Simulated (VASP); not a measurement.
# Ga2PN (I-42d) in VASP: notebook

The runs below take Ga2PN through single point, with PBE.

Program: VASP 6.6.1. These are calculated values, not measurements. Logs are shortened: lines on timing, memory, paths and dates and some standing lists are left out, and cuts for length are marked.

### Step 1. Starting point

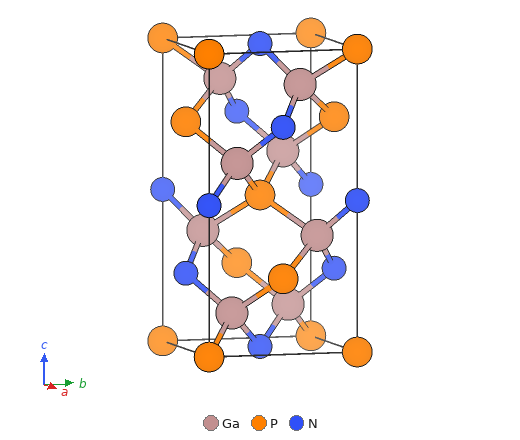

The structure, seen slightly off an axis (gallium pink, phosphorus orange, nitrogen blue).

The cell was built by a generator and needn't be a form met in nature.

### Step 2. Single point, PBE

Contents of INCAR:

```
SYSTEM = Ga2PN
PREC     = Normal         ! precision mode
ENCUT    = 520            ! plane-wave cutoff, eV
EDIFF    = 1E-5           ! SCF threshold, eV
ISMEAR   = 0              ! smearing method
SIGMA    = 0.05           ! smearing width, eV
LREAL    = Auto         
LASPH    = .TRUE.         ! aspherical terms in the spheres
NELM     = 80             ! most SCF steps
ALGO     = Fast           ! electronic algorithm
ISIF     = 2              ! what is computed and relaxed
LWAVE    = .FALSE.        ! write WAVECAR
LCHARG   = .FALSE.        ! write CHGCAR
GGA      = PE             ! functional
NBANDS   = 46             ! bands
```

Contents of KPOINTS:

```
regular mesh
0
G
  5 5 5
  0 0 0
```

Contents of POSCAR:

```
Ga2PN
1.0
   -2.5236000000      2.5236000000      4.9511000000
    2.5236000000     -2.5236000000      4.9511000000
    2.5236000000      2.5236000000     -4.9511000000
Ga P N
4 2 2
Direct
    0.5677210000      0.6250000000      0.4427210000
    0.1822790000      0.1250000000      0.5572790000
    0.8750000000      0.4322790000      0.0572790000
    0.3750000000      0.8177210000      0.9427210000
    0.0000000000      0.0000000000      0.0000000000
    0.7500000000      0.2500000000      0.5000000000
    0.5000000000      0.5000000000      0.0000000000
    0.2500000000      0.7500000000      0.5000000000
```

Potentials or basis: VASP PAW PBE potentials, release 64 (Ga_d, P, N).

Command:

```console
> cat potpaw_PBE.64/Ga_d/POTCAR potpaw_PBE.64/P/POTCAR potpaw_PBE.64/N/POTCAR > POTCAR
> mpirun -np 1 vasp_std > vasp.out
```

OUTCAR:

```text
SYSTEM = Ga2PN
   PREC = Normal
   ENCUT = 520
   EDIFF = 1E-5
   ISMEAR = 0
   LREAL = Auto
   LASPH = .TRUE.
   NELM = 80
   ISIF = 2
   GGA = PE

 ion  position               nearest neighbor table
   1  0.568  0.625  0.443-   7 2.02   8 2.02   5 2.35   6 2.35
   2  0.182  0.125  0.557-   7 2.02   8 2.02   6 2.35   5 2.35
   3  0.875  0.432  0.057-   7 2.02   8 2.02   5 2.35   6 2.35
   4  0.375  0.818  0.943-   7 2.02   8 2.02   6 2.35   5 2.35
   5  0.000  0.000  0.000-   2 2.35   3 2.35   4 2.35   1 2.35
   6  0.750  0.250  0.500-   3 2.35   1 2.35   2 2.35   4 2.35
   7  0.500  0.500  0.000-   1 2.02   2 2.02   3 2.02   4 2.02
   8  0.250  0.750  0.500-   1 2.02   2 2.02   3 2.02   4 2.02

  LATTYP: Found a body centered tetragonal cell.
 ALAT       =     5.0472000000
 C/A-ratio  =     1.9619194801

  Lattice vectors:

 A1 = (  -2.5236000000,   2.5236000000,   4.9511000000)
 A2 = (   2.5236000000,  -2.5236000000,   4.9511000000)
 A3 = (   2.5236000000,   2.5236000000,  -4.9511000000)

Analysis of symmetry for initial positions (statically):
=====================================================================
 Subroutine PRICEL returns:
 Original cell was already a primitive cell.

 Routine SETGRP: Setting up the symmetry group for a
 body centered tetragonal supercell.

 Subroutine GETGRP returns: Found  8 space group operations
 (whereof  4 operations were pure point group operations)
 out of a pool of 16 trial point group operations.

The static configuration has the point symmetry S_4 .
 The point group associated with its full space group is D_2d.

Analysis of symmetry for dynamics (positions and initial velocities):
=====================================================================
 Subroutine PRICEL returns:
 Original cell was already a primitive cell.

 Routine SETGRP: Setting up the symmetry group for a
 body centered tetragonal supercell.

 Subroutine GETGRP returns: Found  8 space group operations
 (whereof  4 operations were pure point group operations)
 out of a pool of 16 trial point group operations.

The dynamic configuration has the point symmetry S_4 .
 The point group associated with its full space group is D_2d.

 Subroutine INISYM returns: Found  8 space group operations
 (whereof  4 operations are pure point group operations),
 and found     1 'primitive' translations

----------------------------------------------------------------------------------------

                                     Primitive cell

  volume of cell :     126.1254

  direct lattice vectors                    reciprocal lattice vectors
    -2.523600000  2.523600000  4.951100000     0.000000000  0.198129656  0.100987659
     2.523600000 -2.523600000  4.951100000     0.198129656  0.000000000  0.100987659
     2.523600000  2.523600000 -4.951100000     0.198129656  0.198129656  0.000000000

  length of vectors
     6.103319190  6.103319190  6.103319190     0.222382256  0.222382256  0.280197647

  position of ions in fractional coordinates (direct lattice)
     0.567721000  0.625000000  0.442721000
     0.182279000  0.125000000  0.557279000
     0.875000000  0.432279000  0.057279000
     0.375000000  0.817721000  0.942721000
     0.000000000  0.000000000  0.000000000
     0.750000000  0.250000000  0.500000000
     0.500000000  0.500000000  0.000000000
     0.250000000  0.750000000  0.500000000

  ion indices of the primitive-cell ions
   primitive index   ion index
                 1           1
                 2           2
                 3           3
                 4           4
                 5           5
                 6           6
                 7           7
                 8           8

----------------------------------------------------------------------------------------

 KPOINTS: regular mesh

Automatic generation of k-mesh.
 Grid dimensions read from file:
 generate k-points for:    5    5    5

 Generating k-lattice:

  Cartesian coordinates                     Fractional coordinates (reciprocal lattice)
     0.000000000  0.039625931  0.020197532     0.200000000 -0.000000000  0.000000000
     0.039625931  0.000000000  0.020197532    -0.000000000  0.200000000  0.000000000
     0.039625931  0.039625931  0.000000000     0.000000000  0.000000000  0.200000000

  Length of vectors
     0.044476451  0.044476451  0.056039529

  Shift w.r.t. Gamma in fractional coordinates (k-lattice)
     0.000000000  0.000000000  0.000000000

 Subroutine IBZKPT returns following result:
 ===========================================

 Found     18 irreducible k-points:

 Following reciprocal coordinates:
            Coordinates               Weight
  0.000000  0.000000  0.000000      1.000000
  0.200000  0.000000  0.000000      8.000000
  0.400000  0.000000  0.000000      8.000000
  0.200000  0.200000  0.000000      8.000000
  0.400000  0.200000  0.000000     16.000000
 -0.400000  0.200000  0.000000     16.000000
[... 10 lines left out ...]
 -0.400000  0.400000  0.400000      4.000000
 -0.400000 -0.400000  0.400000      2.000000
   k-points           NKPTS =     18   k-points in BZ     NKDIM =     18   number of bands    NBANDS=     46
   number of dos      NEDOS =    301   number of ions     NIONS =      8
   total plane-waves  NPLWV =  46656
   dimension x,y,z NGX =    36 NGY =   36 NGZ =   36
   dimension x,y,z NGXF=    72 NGYF=   72 NGZF=   72
   ions per type =               4   2   2
   NGX,Y,Z   is equivalent  to a cutoff of   9.81,  9.81,  9.81 a.u.
   NGXF,Y,Z  is equivalent  to a cutoff of  19.61, 19.61, 19.61 a.u.
 SYSTEM =  Ga2PN
   PREC   = normal    normal or accurate (medium, high low for compatibility)
   ISTART =      0    job   : 0-new  1-cont  2-samecut
   ICHARG =      2    charge: 1-file 2-atom 10-const
   ISPIN  =      1    spin polarized calculation?
   LNONCOLLINEAR =      F non collinear calculations
   LSORBIT =      F    spin-orbit coupling
   LASPH  =      T    aspherical Exc in radial PAW
   ENCUT  =  520.0 eV  38.22 Ry    6.18 a.u.  11.35 11.35 11.35*2*pi/ulx,y,z
   NELM   =     80;   NELMIN=  2; NELMDL= -5     # of ELM steps
   EDIFF  = 0.1E-04   stopping-criterion for ELM
   LREAL  =      T    real-space projection
   EDIFFG = 0.1E-03   stopping-criterion for IOM
   NSW    =      0    number of steps for IOM
   IBRION =     -1    ionic relax: 0-MD 1-quasi-New 2-CG
   NFREE  =      0    steps in history (QN), initial steepest desc. (CG)
   ISIF   =      2    stress and relaxation
   ISYM   =      2    0-nonsym 1-usesym 2-fastsym
   POTIM  = 0.5000    time-step for ionic-motion
   TEBEG  =    0.0;   TEEND  =   0.0 temperature during run
   PSTRESS=    0.0 pullay stress
   NELECT =      72.0000    total number of electrons
   NUPDOWN=      -1.0000    fix difference up-down
   EMIN   =  10.00;   EMAX   =-10.00  energy-range for DOS
   EFERMI =   0.00;   METHOD = LEGACY
   ISMEAR =     0;   SIGMA  =   0.05  broadening in eV -4-tet -1-fermi 0-gaus
   EFERMI_NEDOS =   21; number of points for ismear=-14 and -15
   IALGO  =     68    algorithm
   IMIX   =      4    mixing-type and parameters
     AMIX     =   0.40;   BMIX     =  1.00
     AMIX_MAG =   1.60;   BMIX_MAG =  1.00
  volume/ion in A,a.u.               =      15.77       106.39
  Fermi-wavevector in a.u.,A,eV,Ry     =   1.358057  2.566356 25.093491  1.844320
  Thomas-Fermi vector in A             =   2.484923
   LORBIT       =      0    0 simple, 1 ext, 2 COOP (PROOUT), +10 PAW based schemes
   GGA     = PE    functional components
   LHFCALC =     F    Hartree Fock is set to
   AEXX    =    0.0000 exact exchange contribution
   IVDW    =     0    specifies the selected vdW correction
   LEPSILON=     F    determine dielectric tensor
   LRPA    =     F    only Hartree local field effects (RPA)
 non-spin polarized calculation
 RMM-DIIS sequential band-by-band and
 Gauss-broadening in eV      SIGMA  =   0.05
  energy-cutoff  :      520.00
  volume of cell :      126.13
 maximum number of plane-waves:      3431
   NGX = 23   NGY = 23   NGZ = 23

 number of electron      71.9999980 magnetization

 Free energy of the ion-electron system (eV)
  ---------------------------------------------------
  entropy T*S    EENTRO =        -0.00000000
  ext. energy  EPLUGINS =         0.00000000
  ---------------------------------------------------
  free energy    TOTEN  =       -41.48460942 eV

  energy without entropy =      -41.48460942  energy(sigma->0) =      -41.48460942

 E-fermi :   5.1943     XC(G=0): -10.6100

 val. band max:        4.9554812548   @ k =   0.0000   0.0000   0.0000
 cond. band min:       6.0874187819   @ k =   0.0000   0.0000   0.0000
 fundamental gap:      1.1319375271
 Fermi energy:         5.1942876324

 k-point     1 :       0.0000    0.0000    0.0000
  band No.  band energies     occupation
      1     -10.6122      2.00000
      2     -10.2516      2.00000
      3      -9.3624      2.00000
      4      -9.2538      2.00000
      5      -9.2402      2.00000
      6      -9.2402      2.00000
[... 38 lines left out ...]
     45      11.5524      0.00000
     46      11.6002      0.00000

 k-point     2 :       0.2000    0.0000    0.0000
  band No.  band energies     occupation
      1     -10.5720      2.00000
      2     -10.2701      2.00000
      3      -9.3528      2.00000
      4      -9.2612      2.00000
      5      -9.2452      2.00000
      6      -9.2262      2.00000
[... 38 lines left out ...]
     45      11.6121      0.00000
     46      12.4365      0.00000

 k-point     3 :       0.4000    0.0000    0.0000
  band No.  band energies     occupation
      1     -10.4976      2.00000
      2     -10.3116      2.00000
      3      -9.3260      2.00000
      4      -9.2835      2.00000
      5      -9.2401      2.00000
      6      -9.2107      2.00000
[... 38 lines left out ...]
     45      11.4632      0.00000
     46      11.9337      0.00000

 k-point     4 :       0.2000    0.2000    0.0000
  band No.  band energies     occupation
      1     -10.5224      2.00000
      2     -10.2986      2.00000
      3      -9.3439      2.00000
      4      -9.2814      2.00000
      5      -9.2346      2.00000
      6      -9.2226      2.00000
[... 626 lines left out ...]
     45      11.8660      0.00000
     46      11.8940      0.00000

 k-point    17 :      -0.4000    0.4000    0.4000
  band No.  band energies     occupation
      1     -10.4130      2.00000
      2     -10.3844      2.00000
      3      -9.3280      2.00000
      4      -9.3270      2.00000
      5      -9.2084      2.00000
      6      -9.1998      2.00000
[... 38 lines left out ...]
     45      11.8477      0.00000
     46      11.9751      0.00000

 k-point    18 :      -0.4000   -0.4000    0.4000
  band No.  band energies     occupation
      1     -10.4574      2.00000
      2     -10.3489      2.00000
      3      -9.3499      2.00000
      4      -9.3180      2.00000
      5      -9.2072      2.00000
      6      -9.2072      2.00000
[... 38 lines left out ...]
     45      12.4998      0.00000
     46      12.5661      0.00000

------------------------ aborting loop because EDIFF is reached ----------------------------------------

  FORCE on cell =-STRESS in cart. coord.  units (eV):
  Direction    XX          YY          ZZ          XY          YZ          ZX
  --------------------------------------------------------------------------------------
  -------------------------------------------------------------------------------------
  Total        0.0450871      0.0450871      0.1039381      0.0000000     -0.0000000      0.0000000
  in kB        0.5727434      0.5727434      1.3203300      0.0000000     -0.0000000      0.0000000
  external PRESSURE =       0.8219390 kB  Pullay stress =       0.0000000 kB

 VOLUME and BASIS-vectors are now :
 -----------------------------------------------------------------------------
  energy-cutoff  :      520.00
  volume of cell :      126.13
      direct lattice vectors                 reciprocal lattice vectors
    -2.523600000  2.523600000  4.951100000     0.000000000  0.198129656  0.100987659
     2.523600000 -2.523600000  4.951100000     0.198129656  0.000000000  0.100987659
     2.523600000  2.523600000 -4.951100000     0.198129656  0.198129656  0.000000000

 POSITION                                       TOTAL-FORCE (eV/Angst)
 -----------------------------------------------------------------------------------
      1.26180      0.97270      3.71332        -0.000000     -0.012199      0.000000
      1.26180      1.55090     -1.23778        -0.000000      0.012199     -0.000000
     -0.97270      1.26180      6.18888         0.012199      0.000000     -0.000000
      3.49630      1.26180      1.23777        -0.012199      0.000000      0.000000
      0.00000      0.00000      0.00000        -0.000000      0.000000     -0.000000
      0.00000      2.52360      2.47555        -0.000000      0.000000      0.000000
      0.00000      0.00000      4.95110        -0.000000      0.000000      0.000000
      2.52360      0.00000      2.47555        -0.000000      0.000000      0.000000
 -----------------------------------------------------------------------------------
    total drift:                                0.000110      0.000110      0.000037

  FREE ENERGIE OF THE ION-ELECTRON SYSTEM (eV)
  ---------------------------------------------------
  free  energy   TOTEN  =       -41.4846094213 eV

  energy  without entropy=      -41.4846094213  energy(sigma->0) =      -41.48460942
```

Run time: 88 s. Hardware: 1 thread of Intel Xeon Platinum 8488C (Sapphire Rapids), shared host; peak memory 0.24 GiB.

What came out:

- Free energy: -41.4846 eV
- Pressure: 0.1 GPa
- Largest force: 0.012 eV/Å
- Band gap on the k mesh: 1.13 eV, direct

Forces on the atoms (eV/Å):
```
Ga   0.000 -0.012  0.000
Ga   0.000  0.012  0.000
Ga   0.012  0.000  0.000
Ga  -0.012  0.000  0.000
P    0.000  0.000  0.000
P    0.000  0.000  0.000
N    0.000  0.000  0.000
N    0.000  0.000  0.000
```

Levels at points of the mesh, in eV from the valence-band top:
| k point | band 33 | band 34 | band 35 | band 36 | band 37 | band 38 | band 39 | band 40 |
| --- | --- | --- | --- | --- | --- | --- | --- | --- |
| (0.00, 0.00, 0.00) | -2.46 | -0.22 | -0.22 | 0.00 | 1.13 | 1.95 | 2.83 | 4.65 |

### Step 3. Single point, PBE

This run uses another cell than the one above, of 15.86 Å³/atom, from an earlier calculation that isn't shown.

INCAR, as its differences from that of step 2:

```diff
@@ -5,3 +5,3 @@
 ISMEAR   = 0              ! smearing method
-SIGMA    = 0.05           ! smearing width, eV
+SIGMA    = 0.15           ! smearing width, eV
 LREAL    = Auto
```

Contents of KPOINTS:

```
regular mesh
0
G
  6 6 3
  0 0 0
```

Contents of POSCAR:

```
Ga2PN
1.0
    3.5847600000      0.0000000000      0.0000000000
    0.0000000000      3.5847600000      0.0000000000
    0.0000000000      0.0000000000      9.8726800000
Ga P N
4 2 2
Direct
    0.0000000000      0.0000000000      0.2958150000
    0.0000000000      0.0000000000      0.7041850000
    0.5000000000      0.5000000000      0.5000000000
    0.5000000000      0.5000000000      0.0000000000
    0.0000000000      0.5000000000      0.8526100000
    0.5000000000      0.0000000000      0.1473900000
    0.0000000000      0.5000000000      0.4009480000
    0.5000000000      0.0000000000      0.5990520000
```

Potentials or basis: VASP PAW PBE potentials, release 64 (Ga_d, P, N).

Command:

```console
> cat potpaw_PBE.64/Ga_d/POTCAR potpaw_PBE.64/P/POTCAR potpaw_PBE.64/N/POTCAR > POTCAR
> mpirun -np 1 vasp_std > vasp.out
```

It took 57 s on 1 thread of Intel Xeon Platinum 8488C (Sapphire Rapids), shared host; peak memory 0.2 GiB.

The run converged. Its results:

- Free energy: -41.0181 eV
- Pressure: -0.1 GPa
- Largest force: 0.011 eV/Å
- Band gap on the k mesh: 0.42 eV, direct

Forces on the atoms (eV/Å):
```
Ga   0.000  0.000 -0.011
Ga   0.000  0.000  0.011
Ga   0.000  0.000  0.000
Ga   0.000  0.000  0.000
P    0.000  0.000  0.006
P    0.000  0.000 -0.006
N    0.000  0.000 -0.003
N    0.000  0.000  0.003
```

Stress tensor (GPa, compression positive):
```
-0.02  0.00  0.00
 0.00 -0.02  0.00
 0.00  0.00 -0.21
```

Levels at points of the mesh, in eV from the valence-band top:
| k point | band 34 | band 35 | band 36 | band 37 | band 38 | band 39 |
| --- | --- | --- | --- | --- | --- | --- |
| (0.00, 0.00, 0.00) | -0.68 | 0.00 | 0.00 | 0.42 | 1.91 | 2.62 |
| (0.50, 0.00, 0.00) | -1.49 | -0.39 | -0.36 | 1.49 | 1.72 | 4.01 |
| (0.50, 0.50, 0.00) | -2.91 | -2.91 | -2.91 | 1.74 | 1.74 | 2.48 |

A hybrid or GW would open this gap; PBE tends to underestimate it.

Refining the calculation:

There is a warning in the output of the VASP runs behind these results:

```
You have a (more or less) 'small supercell' and for smaller cells
it is recommended to use the reciprocal-space projection scheme!
The real-space optimization is not efficient for small cells and it
is also less accurate ...
Therefore, set LREAL=.FALSE. in the INCAR file.
```

LREAL evaluates the projectors on a real-space grid. That approximation is meant to save time in large cells, and LREAL = .FALSE. avoids its error.

The runs in the next table were repeated with the change shown and all else as before. The warning no longer appears.

| run | change | quantity | first run | second run |
| --- | --- | --- | --- | --- |
| Ga2PN, PBE, 5×5×5 mesh | LREAL Auto → .FALSE. | largest force on an atom (eV/Å) | 0.012 | 0.003 |
| Ga2PN, PBE, 6×6×3 mesh | LREAL Auto → .FALSE. | energy per atom, σ → 0 (eV) | -5.1272 | -5.1278 |

The changes in the table are small in absolute terms, which could only be known by checking.

All runs used VASP 6.6.1, the later ones in a build with local bug fixes. The second runs took 43 s to 53 s each on one core of an Intel Xeon, on a shared host.
